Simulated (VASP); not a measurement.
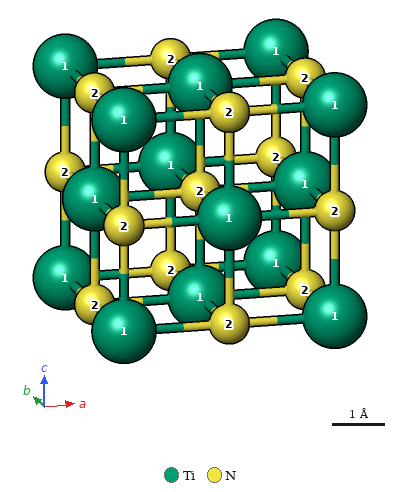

**Figure 1.** The structure as given in the input (ball-and-stick view of the cell 4 times as large as that of the calculation, set on its symmetry axes, seen slightly off an axis; atoms are numbered from 1 in the order of the input). An atom can appear more than once, as a periodic image.

# Run report: TiN, geometry relaxation (part 1 of 3)

TiN (Fm-3m, 2 atoms in the cell), computed with Kohn-Sham DFT of a periodic cell, LDA, VASP PAW LDA potentials, recommended, no spin polarisation (VASP 6.6.1).

The structure derives from an entry of the Crystallography Open Database.

INCAR
```
SYSTEM = TiN
ALGO = Normal ; EDIFF = 1E-7
EDIFFG = -0.002 ; ENCUT = 350
IBRION = 2 ; ISIF = 3
ISMEAR = 0 ; LASPH = .True.
LCHARG = .False. ; LREAL = .False.
LWAVE = .False. ; NELM = 80
NSW = 80 ; PREC = Accurate
SIGMA = 0.02
```

KPOINTS
```
k-points
0
Gamma
  6 6 6
  0 0 0
```

POSCAR
```
TiN
1.0
    0.0000000000      2.1190000000      2.1190000000
    2.1190000000      0.0000000000      2.1190000000
    2.1190000000      2.1190000000      0.0000000000
Ti N
1 1
Direct
    0.0000000000      0.0000000000      0.0000000000
    0.5000000000      0.5000000000      0.5000000000
```

Command:
```bash
cat potpaw_LDA.64/Ti_sv/POTCAR potpaw_LDA.64/N/POTCAR > POTCAR
mpirun -np 1 vasp_std > vasp.out
```

OSZICAR
```
N       E                     dE             d eps       ncg     rms          rms(c)
DAV:   1     0.112922112777E+03    0.11292E+03   -0.70315E+03   384   0.128E+03
DAV:   2    -0.162326677420E+02   -0.12915E+03   -0.12479E+03   396   0.354E+02
DAV:   3    -0.263790347873E+02   -0.10146E+02   -0.97908E+01   496   0.991E+01
DAV:   4    -0.266446583875E+02   -0.26562E+00   -0.25944E+00   476   0.160E+01
DAV:   5    -0.266522681456E+02   -0.76098E-02   -0.76093E-02   540   0.254E+00    0.177E+01
DAV:   6    -0.220155086596E+02    0.46368E+01   -0.30429E+01   452   0.695E+01    0.668E+00
DAV:   7    -0.216913271520E+02    0.32418E+00   -0.31238E+00   452   0.225E+01    0.464E+00
DAV:   8    -0.217466360893E+02   -0.55309E-01   -0.11571E+00   440   0.150E+01    0.382E+00
DAV:   9    -0.216339814962E+02    0.11265E+00   -0.32503E-01   424   0.844E+00    0.845E-01
DAV:  10    -0.216330324748E+02    0.94902E-03   -0.54626E-02   412   0.314E+00    0.580E-01
DAV:  11    -0.216312641266E+02    0.17683E-02   -0.74433E-03   424   0.839E-01    0.177E-01
DAV:  12    -0.216311700095E+02    0.94117E-04   -0.12917E-03   492   0.559E-01    0.505E-02
DAV:  13    -0.216311358543E+02    0.34155E-04   -0.23770E-04   488   0.220E-01    0.170E-02
DAV:  14    -0.216311347043E+02    0.11500E-05   -0.12336E-05   444   0.427E-02    0.347E-03
DAV:  15    -0.216311345351E+02    0.16922E-06   -0.70201E-07   496   0.101E-02    0.188E-03
DAV:  16    -0.216311344835E+02    0.51518E-07   -0.27111E-07   396   0.720E-03
   1 F= -.21631134E+02 E0= -.21630737E+02  d E =-.216311E+02
       N       E                     dE             d eps       ncg     rms          rms(c)
DAV:   1    -0.277712726011E+02   -0.61401E+01   -0.17454E+02   384   0.203E+02    0.265E+01
DAV:   2    -0.218583771936E+02    0.59129E+01   -0.14977E+01   520   0.740E+01    0.717E+00
DAV:   3    -0.210948472573E+02    0.76353E+00   -0.29654E+00   476   0.172E+01    0.135E+00
DAV:   4    -0.211597242200E+02   -0.64877E-01   -0.48570E-01   488   0.696E+00    0.156E+00
DAV:   5    -0.212297628689E+02   -0.70039E-01   -0.77595E-02   572   0.278E+00    0.758E-01
DAV:   6    -0.212777121107E+02   -0.47949E-01   -0.62713E-02   496   0.151E+00    0.448E-01
DAV:   7    -0.212861624639E+02   -0.84504E-02   -0.15935E-02   520   0.103E+00    0.171E-01
DAV:   8    -0.212872190283E+02   -0.10566E-02   -0.17533E-03   460   0.432E-01    0.157E-02
DAV:   9    -0.212872661326E+02   -0.47104E-04   -0.25003E-04   544   0.853E-02    0.200E-02
DAV:  10    -0.212872818549E+02   -0.15722E-04   -0.12446E-05   428   0.372E-02    0.399E-03
DAV:  11    -0.212872863705E+02   -0.45156E-05   -0.13835E-05   540   0.212E-02    0.132E-03
DAV:  12    -0.212872864414E+02   -0.70857E-07   -0.41942E-07   404   0.460E-03
   2 F= -.21287286E+02 E0= -.21286889E+02  d E =0.343848E+00
       N       E                     dE             d eps       ncg     rms          rms(c)
DAV:   1    -0.251061366177E+02   -0.38189E+01   -0.86339E+01   432   0.167E+02    0.198E+01
DAV:   2    -0.221206216765E+02    0.29855E+01   -0.20313E+01   440   0.667E+01    0.540E+00
DAV:   3    -0.215628899999E+02    0.55773E+00   -0.29179E+00   448   0.168E+01    0.194E+00
DAV:   4    -0.216299540421E+02   -0.67064E-01   -0.60572E-01   424   0.786E+00    0.113E+00
DAV:   5    -0.216990751591E+02   -0.69121E-01   -0.93913E-02   588   0.200E+00    0.893E-01
DAV:   6    -0.217301875270E+02   -0.31112E-01   -0.54177E-02   452   0.208E+00    0.268E-01
DAV:   7    -0.217309185828E+02   -0.73106E-03   -0.85125E-03   480   0.852E-01    0.292E-01
DAV:   8    -0.217310467520E+02   -0.12817E-03   -0.16621E-03   404   0.472E-01    0.794E-02
DAV:   9    -0.217309901403E+02    0.56612E-04   -0.27767E-04   448   0.155E-01    0.315E-02
DAV:  10    -0.217309922768E+02   -0.21365E-05   -0.70058E-06   456   0.265E-02    0.262E-02
DAV:  11    -0.217309927252E+02   -0.44840E-06   -0.18722E-06   500   0.194E-02    0.188E-02
DAV:  12    -0.217309953078E+02   -0.25827E-05   -0.39657E-06   392   0.267E-02    0.750E-03
DAV:  13    -0.217309953005E+02    0.73082E-08   -0.28567E-07   436   0.459E-03
   3 F= -.21730995E+02 E0= -.21730598E+02  d E =-.998608E-01
       N       E                     dE             d eps       ncg     rms          rms(c)
DAV:   1    -0.217323830438E+02   -0.13877E-02   -0.30413E-02   384   0.289E+00    0.341E-01
DAV:   2    -0.217312893815E+02    0.10937E-02   -0.41103E-03   400   0.106E+00    0.887E-02
DAV:   3    -0.217311699790E+02    0.11940E-03   -0.72797E-04   424   0.236E-01    0.276E-02
DAV:   4    -0.217311809084E+02   -0.10929E-04   -0.20191E-04   448   0.162E-01    0.225E-02
DAV:   5    -0.217311921127E+02   -0.11204E-04   -0.17898E-05   464   0.401E-02    0.167E-02
DAV:   6    -0.217312034130E+02   -0.11300E-04   -0.11544E-05   480   0.247E-02    0.165E-02
DAV:   7    -0.217312111915E+02   -0.77785E-05   -0.18536E-05   584   0.446E-02    0.198E-03
DAV:   8    -0.217312111828E+02    0.86557E-08   -0.35636E-07   388   0.552E-03
   4 F= -.21731211E+02 E0= -.21730814E+02  d E =-.100077E+00
       N       E                     dE             d eps       ncg     rms          rms(c)
DAV:   1    -0.217315229045E+02   -0.31171E-03   -0.82702E-03   384   0.151E+00    0.180E-01
DAV:   2    -0.217312229046E+02    0.30000E-03   -0.11258E-03   400   0.553E-01    0.467E-02
DAV:   3    -0.217311901067E+02    0.32798E-04   -0.19984E-04   424   0.124E-01    0.147E-02
DAV:   4    -0.217311931018E+02   -0.29952E-05   -0.55101E-05   460   0.850E-02    0.117E-02
DAV:   5    -0.217311960706E+02   -0.29688E-05   -0.47582E-06   464   0.206E-02    0.869E-03
DAV:   6    -0.217311992113E+02   -0.31406E-05   -0.31212E-06   480   0.126E-02    0.847E-03
DAV:   7    -0.217312013894E+02   -0.21782E-05   -0.51442E-06   584   0.233E-02    0.109E-03
DAV:   8    -0.217312013788E+02    0.10656E-07   -0.99444E-08   296   0.302E-03
   5 F= -.21731201E+02 E0= -.21730804E+02  d E =-.100067E+00
       N       E                     dE             d eps       ncg     rms          rms(c)
DAV:   1    -0.217320131193E+02   -0.81173E-03   -0.21784E-02   384   0.245E+00    0.289E-01
DAV:   2    -0.217312297522E+02    0.78337E-03   -0.29823E-03   400   0.898E-01    0.752E-02
DAV:   3    -0.217311449284E+02    0.84824E-04   -0.52671E-04   424   0.201E-01    0.237E-02
DAV:   4    -0.217311531148E+02   -0.81863E-05   -0.14628E-04   448   0.138E-01    0.190E-02
DAV:   5    -0.217311611672E+02   -0.80524E-05   -0.12561E-05   472   0.335E-02    0.143E-02
DAV:   6    -0.217311693396E+02   -0.81724E-05   -0.81079E-06   488   0.204E-02    0.139E-02
DAV:   7    -0.217311749107E+02   -0.55711E-05   -0.13795E-05   592   0.376E-02    0.177E-03
DAV:   8    -0.217311749257E+02   -0.14980E-07   -0.27791E-07   388   0.485E-03
   6 F= -.21731175E+02 E0= -.21730778E+02  d E =0.264531E-04
       N       E                     dE             d eps       ncg     rms          rms(c)
DAV:   1    -0.217315387898E+02   -0.36388E-03   -0.84051E-03   384   0.152E+00    0.179E-01
DAV:   2    -0.217312385513E+02    0.30024E-03   -0.11354E-03   400   0.555E-01    0.465E-02
DAV:   3    -0.217312057781E+02    0.32773E-04   -0.20074E-04   424   0.124E-01    0.145E-02
DAV:   4    -0.217312088991E+02   -0.31211E-05   -0.55897E-05   452   0.852E-02    0.118E-02
DAV:   5    -0.217312118885E+02   -0.29894E-05   -0.48322E-06   472   0.207E-02    0.889E-03
DAV:   6    -0.217312150521E+02   -0.31636E-05   -0.31402E-06   464   0.130E-02    0.876E-03
DAV:   7    -0.217312173403E+02   -0.22881E-05   -0.53088E-06   592   0.234E-02    0.960E-04
DAV:   8    -0.217312173348E+02    0.54877E-08   -0.98580E-08   296   0.310E-03
   7 F= -.21731217E+02 E0= -.21730820E+02  d E =-.159560E-04
```

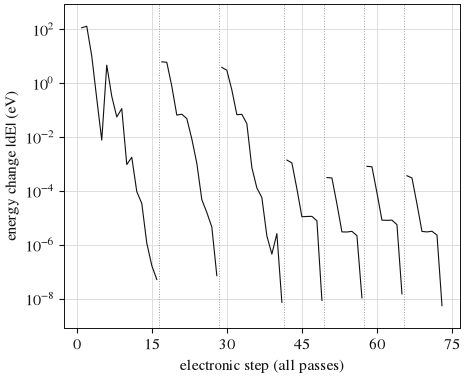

**Figure 2.** Convergence of the self-consistent field: energy change |dE| against the electronic step. Each stretch between dotted lines is the SCF of one geometry step of a relaxation. The 7 ionic steps take 8 to 16 electronic steps each. The density is held fixed in the first few steps, and dE rises again when its update begins.

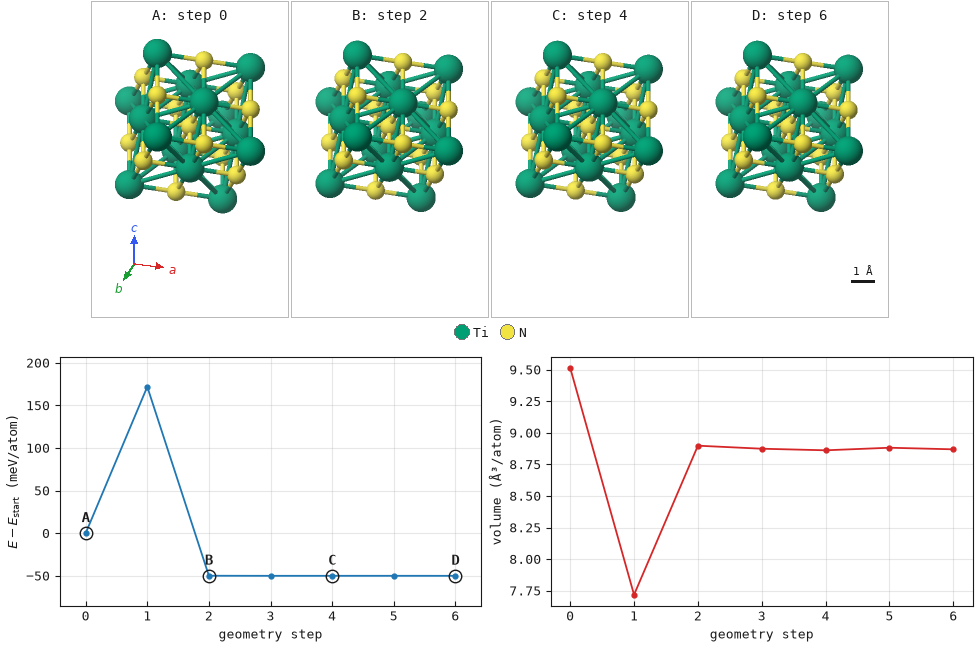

**Figure 3.** Frames of the relaxation (ball-and-stick view of the cell 4 times as large as that of the calculation, set on its symmetry axes, seen at an oblique angle) above the curves, on which the letters mark them (steps are counted from 0).

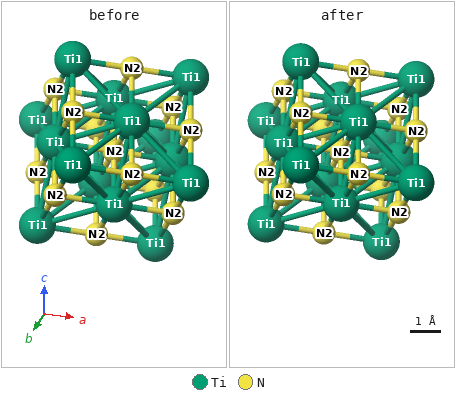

**Figure 4.** Before (left) and after (right) the relaxation, at one scale (ball-and-stick view of the cell 4 times as large as that of the calculation, set on its symmetry axes, seen at an oblique angle). The atoms keep their places relative to the cell (all moves are under 0.005 Å). Cell: a = b = c 4.238 → 4.140 Å (−2.3 %). Volume −6.8 %. Distances before and after: Ti1–Ti1 2.997 → 2.927 Å, Ti1–N2 2.119 → 2.070 Å. The space group stays Fm-3m (No. 225). Over 6 geometry steps the energy falls by 50.0 meV per atom. All forces vanish by symmetry, so only the cell relaxes. (Atoms are counted from 1 in the order of the input.)

Parts of OUTCAR
```
SYSTEM = TiN
   EDIFF = 1E-7
   EDIFFG = -0.002
   ENCUT = 350
   IBRION = 2
   ISIF = 3
   ISMEAR = 0
   LASPH = .True.
   LREAL = .False.
   NELM = 80
   NSW = 80
   PREC = Accurate

 ion  position               nearest neighbor table
   1  0.000  0.000  0.000-   2 2.12   2 2.12   2 2.12   2 2.12   2 2.12   2 2.12
   2  0.500  0.500  0.500-   1 2.12   1 2.12   1 2.12   1 2.12   1 2.12   1 2.12

  LATTYP: Found a face centered cubic cell.
 ALAT       =     4.2380000000

  Lattice vectors:

 A1 = (   0.0000000000,   2.1190000000,   2.1190000000)
 A2 = (   2.1190000000,   0.0000000000,   2.1190000000)
 A3 = (   2.1190000000,   2.1190000000,   0.0000000000)

Analysis of symmetry for initial positions (statically):
=====================================================================
 Subroutine PRICEL returns:
 Original cell was already a primitive cell.

 Routine SETGRP: Setting up the symmetry group for a
 face centered cubic supercell.

 Subroutine GETGRP returns: Found 48 space group operations
 (whereof 48 operations were pure point group operations)
 out of a pool of 48 trial point group operations.

The static configuration has the point symmetry O_h .

Analysis of symmetry for dynamics (positions and initial velocities):
=====================================================================
 Subroutine PRICEL returns:
 Original cell was already a primitive cell.

 Routine SETGRP: Setting up the symmetry group for a
 face centered cubic supercell.

 Subroutine GETGRP returns: Found 48 space group operations
 (whereof 48 operations were pure point group operations)
 out of a pool of 48 trial point group operations.

The dynamic configuration has the point symmetry O_h .

 Subroutine INISYM returns: Found 48 space group operations
 (whereof 48 operations are pure point group operations),
 and found     1 'primitive' translations

----------------------------------------------------------------------------------------

                                     Primitive cell

  volume of cell :      19.0293

  direct lattice vectors                    reciprocal lattice vectors
     0.000000000  2.119000000  2.119000000    -0.235960359  0.235960359  0.235960359
     2.119000000  0.000000000  2.119000000     0.235960359 -0.235960359  0.235960359
     2.119000000  2.119000000  0.000000000     0.235960359  0.235960359 -0.235960359

  length of vectors
     2.996718539  2.996718539  2.996718539     0.408695330  0.408695330  0.408695330

  position of ions in fractional coordinates (direct lattice)
     0.000000000  0.000000000  0.000000000
     0.500000000  0.500000000  0.500000000

  ion indices of the primitive-cell ions
   primitive index   ion index
                 1           1
                 2           2

----------------------------------------------------------------------------------------

 KPOINTS: k-points

Automatic generation of k-mesh.
 Grid dimensions read from file:
 generate k-points for:    6    6    6

 Generating k-lattice:

  Cartesian coordinates                     Fractional coordinates (reciprocal lattice)
    -0.039326726  0.039326726  0.039326726     0.166666667  0.000000000  0.000000000
     0.039326726 -0.039326726  0.039326726     0.000000000  0.166666667  0.000000000
     0.039326726  0.039326726 -0.039326726     0.000000000  0.000000000  0.166666667

  Length of vectors
     0.068115888  0.068115888  0.068115888

  Shift w.r.t. Gamma in fractional coordinates (k-lattice)
     0.000000000  0.000000000  0.000000000

 Subroutine IBZKPT returns following result:
 ===========================================

 Found     16 irreducible k-points:

 Following reciprocal coordinates:
            Coordinates               Weight
  0.000000  0.000000  0.000000      1.000000
  0.166667  0.000000  0.000000      8.000000
  0.333333  0.000000  0.000000      8.000000
  0.500000  0.000000  0.000000      4.000000
  0.166667  0.166667  0.000000      6.000000
  0.333333  0.166667  0.000000     24.000000
  0.500000  0.166667  0.000000     24.000000
 -0.333333  0.166667  0.000000     24.000000
 -0.166667  0.166667  0.000000     12.000000
  0.333333  0.333333  0.000000      6.000000
  0.500000  0.333333  0.000000     24.000000
 -0.333333  0.333333  0.000000     12.000000
  0.500000  0.500000  0.000000      3.000000
  0.500000  0.333333  0.166667     24.000000
 -0.333333  0.333333  0.166667     24.000000
 -0.333333  0.500000  0.166667     12.000000
   k-points           NKPTS =     16   k-points in BZ     NKDIM =     16   number of bands    NBANDS=     12
   number of dos      NEDOS =    301   number of ions     NIONS =      2
   total plane-waves  NPLWV =   5832
   dimension x,y,z NGX =    18 NGY =   18 NGZ =   18
   dimension x,y,z NGXF=    36 NGYF=   36 NGZF=   36
   ions per type =               1   1
   NGX,Y,Z   is equivalent  to a cutoff of   9.99,  9.99,  9.99 a.u.
   NGXF,Y,Z  is equivalent  to a cutoff of  19.97, 19.97, 19.97 a.u.
 SYSTEM =  TiN
   PREC   = accura    normal or accurate (medium, high low for compatibility)
   ISTART =      0    job   : 0-new  1-cont  2-samecut
   ICHARG =      2    charge: 1-file 2-atom 10-const
   ISPIN  =      1    spin polarized calculation?
   LNONCOLLINEAR =      F non collinear calculations
   LSORBIT =      F    spin-orbit coupling
   LASPH  =      T    aspherical Exc in radial PAW
   ENCUT  =  350.0 eV  25.72 Ry    5.07 a.u.   4.57  4.57  4.57*2*pi/ulx,y,z
   NELM   =     80;   NELMIN=  2; NELMDL= -5     # of ELM steps
   EDIFF  = 0.1E-06   stopping-criterion for ELM
   LREAL  =      F    real-space projection
   EDIFFG = -.2E-02   stopping-criterion for IOM
   NSW    =     80    number of steps for IOM
   IBRION =      2    ionic relax: 0-MD 1-quasi-New 2-CG
   NFREE  =      1    steps in history (QN), initial steepest desc. (CG)
   ISIF   =      3    stress and relaxation
   ISYM   =      2    0-nonsym 1-usesym 2-fastsym
   POTIM  = 0.5000    time-step for ionic-motion
   TEBEG  =    0.0;   TEEND  =   0.0 temperature during run
   PSTRESS=    0.0 pullay stress
   NELECT =      17.0000    total number of electrons
   NUPDOWN=      -1.0000    fix difference up-down
   EMIN   =  10.00;   EMAX   =-10.00  energy-range for DOS
   EFERMI =   0.00;   METHOD = LEGACY
   ISMEAR =     0;   SIGMA  =   0.02  broadening in eV -4-tet -1-fermi 0-gaus
   EFERMI_NEDOS =   21; number of points for ismear=-14 and -15
   IALGO  =     38    algorithm
   IMIX   =      4    mixing-type and parameters
     AMIX     =   0.40;   BMIX     =  1.00
     AMIX_MAG =   1.60;   BMIX_MAG =  1.00
  volume/ion in A,a.u.               =       9.51        64.21
  Fermi-wavevector in a.u.,A,eV,Ry     =   1.576704  2.979539 33.824024  2.485996
  Thomas-Fermi vector in A             =   2.677497
   LORBIT       =      0    0 simple, 1 ext, 2 COOP (PROOUT), +10 PAW based schemes
   GGA     = CA    functional components
   LHFCALC =     F    Hartree Fock is set to
   AEXX    =    0.0000 exact exchange contribution
   IVDW    =     0    specifies the selected vdW correction
   LEPSILON=     F    determine dielectric tensor
   LRPA    =     F    only Hartree local field effects (RPA)
 conjugate gradient relaxation of ions
 non-spin polarized calculation
 Gauss-broadening in eV      SIGMA  =   0.02
  energy-cutoff  :      350.00
  volume of cell :       19.03
 maximum number of plane-waves:       295
   NGX =  9   NGY =  9   NGZ =  9

--------------------------------------- Ionic step        1  -------------------------------------------

 number of electron      17.0000013 magnetization

 Free energy of the ion-electron system (eV)
  ---------------------------------------------------
  ext. energy  EPLUGINS =         0.00000000
  ---------------------------------------------------
  free energy    TOTEN  =       -21.63113448 eV

  energy without entropy =      -21.63034002  energy(sigma->0) =      -21.63073725

------------------------ aborting loop because EDIFF is reached ----------------------------------------
```

Run time: the LDA cell relaxation behind this (2 atoms in its input) took 14 s on one MPI rank of Intel Xeon Platinum 8488C (Sapphire Rapids). The host was shared with other jobs.

Follow-up:

There is a fault in the input of the VASP run above. ENCUT = 350 eV lies below the default cutoff (ENMAX) of the N potential. An incomplete basis shows most in the stress, where it acts as a false pressure (Pulay stress), and so also in a relaxed cell. The usual choice for stresses is about 1.3 times the largest ENMAX.

The run was repeated with this line in the INCAR, and nothing else changed:

```
ENCUT = 520
```

|  | first run | second run |
| --- | --- | --- |
| relaxed volume per atom (Å³) | 8.87 | 9.10 |
| relaxed length of the first cell vector (Å) | 2.927 | 2.953 |

With the change the relaxed volume per atom grows by 0.23 Å³ (2.6 %). As far as this setting goes, the second run's values are the better ones. The other settings and the input cell are as before, and weren't tested.

Both runs used VASP 6.6.1, the later one in a build with local bug fixes that don't change this comparison. The second took 7.2 s on one core of an Intel Xeon 6975P-C, on a shared host.
